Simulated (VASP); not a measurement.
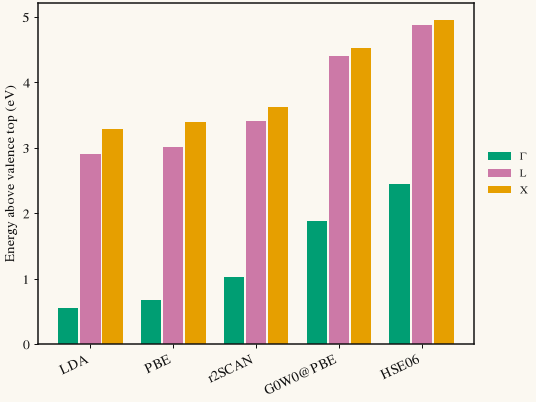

Lowest conduction level at each named k point, counted from the valence-band top at Γ, by several methods on one cell of zincblende CuCl, space group F-43m, 2 atoms in the primitive cell; cubic a = 5.300 Å. All runs are without spin-orbit coupling and carry no moments. The cell is at 4 GPa in PBE.

### Does G0W0@PBE shift these levels rigidly from PBE?

The shifts are +1.21 eV at Γ, +1.39 eV at L and +1.13 eV at X: a spread of 0.26 eV on a mean of 1.24 eV, so one shift describes them only roughly. Over all 16 corrected points, named or not, the shifts from that run's own start go from +1.15 to +1.60 eV.

### How do the methods rank at Γ?

From low to high: LDA 0.55, PBE 0.67, r2SCAN 1.03, G0W0@PBE 1.88, HSE06 2.44 eV.

### Do the methods agree on which of these conduction levels is lowest?

Yes: all put it at Γ.

```csv
method,program,Γ (eV),L (eV),X (eV)
LDA,VASP,0.55,2.91,3.29
PBE,VASP,0.67,3.01,3.39
r2SCAN,VASP,1.03,3.41,3.63
G0W0@PBE,VASP,1.88,4.40,4.52
HSE06,VASP,2.44,4.88,4.96
```

Settings. LDA: VASP PAW LDA potentials, release 64 (Cu, Cl), 10×10×10 k mesh, 520 eV cutoff, Gaussian smearing of 0.03 eV (VASP). PBE: VASP PAW PBE potentials, release 64 (Cu, Cl), 10×10×10 k mesh, 520 eV cutoff, Gaussian smearing of 0.03 eV (VASP 6.6.1). r2SCAN: VASP PAW PBE potentials, release 64 (Cu, Cl), 10×10×10 k mesh, 520 eV cutoff, Gaussian smearing of 0.03 eV (VASP). G0W0@PBE: PBE, VASP PAW PBE potentials, release 64 (Cu_GW, Cl_GW), 6×6×6 k mesh, 500 eV cutoff, Gaussian smearing of 0.01 eV (VASP), G0W0 with GW iterations 1, cutoff of the response function 150 eV, frequency points 48 and empty bands 147. HSE06: VASP PAW PBE potentials, release 64 (Cu, Cl), 8×8×8 k mesh, 520 eV cutoff, Gaussian smearing of 0.03 eV (VASP 6.6.1).

These are five of the 8 methods that were run on this cell. The cell was derived from a database entry in an earlier step, so it needn't be the measured one. LDA, GGA and most meta-GGA functionals understate gaps. r2SCAN and HSE06: the PAW data sets were made with another functional. G0W0@PBE: screening cutoff and mesh are small and nothing is extrapolated, so the quasiparticle values aren't converged. The GW values are at finite bands, cutoffs and mesh, short of the basis limit.

Run times: 5 timed runs behind this (inputs of 2 atoms) took 48 s to 7.2 min of wall time each (median 2.4 min), on 1 to 8 MPI ranks of AMD EPYC 9R45 (Zen 5) or Intel Xeon 6975P-C (Granite Rapids). For example: LDA band structure, 48 s on one MPI rank; PBE band structure, 51 s on one MPI rank; r2SCAN band structure, 3.6 min on one MPI rank; HSE06 band structure, 7.2 min on 8 MPI ranks. Launch command of the longest: `mpirun -np 8 vasp_std > vasp.out`. The times give a sense of scale, and aren't a controlled comparison. The hosts were shared with other jobs.

A second look at the settings:

There is a warning in the output of one of the VASP runs behind these results (CuCl, GW on PBE, 6×6×6 mesh):

```
Automatic setting of frequency mesh for GW failed. Frequency mesh
properly not suitable for determining QP energies. Consider
increasing number of kpoints.
```

The frequency grid, with NOMEGA = 48 and OMEGAMAX left to VASP, is too coarse for a Kohn–Sham gap of 0.66 eV. The warning speaks of k-points, but it appears when OMEGAMAX/NOMEGA is more than about half the Kohn–Sham gap, and a denser frequency grid ends it on the same k mesh.

So the calculation was run again with these lines in the INCAR, all else as before:

```
NOMEGA = 112
OMEGAMAX = 30
```

The warning no longer appears. A third run, with NOMEGA = 208, tests whether that is enough.

|  | first run | second run | third run |
| --- | --- | --- | --- |
| quasiparticle gap (eV) | 1.88 | 1.87 | 1.80 |

The gap is not yet settled: the two finer grids differ by 0.07 eV. VASP's default broadening (CSHIFT) shrinks with the grid's spacing, so finer grids also sharpen the poles, and the three values, 1.80 to 1.88 eV, show the uncertainty from this source. The k mesh, the bands and the response cutoff are unchanged, so this says nothing about their convergence.

All runs used VASP 6.6.1, the later ones in a build with local bug fixes that don't change this comparison. The second took 20 min on one core of an Intel Xeon Platinum 8375C, on a shared host.
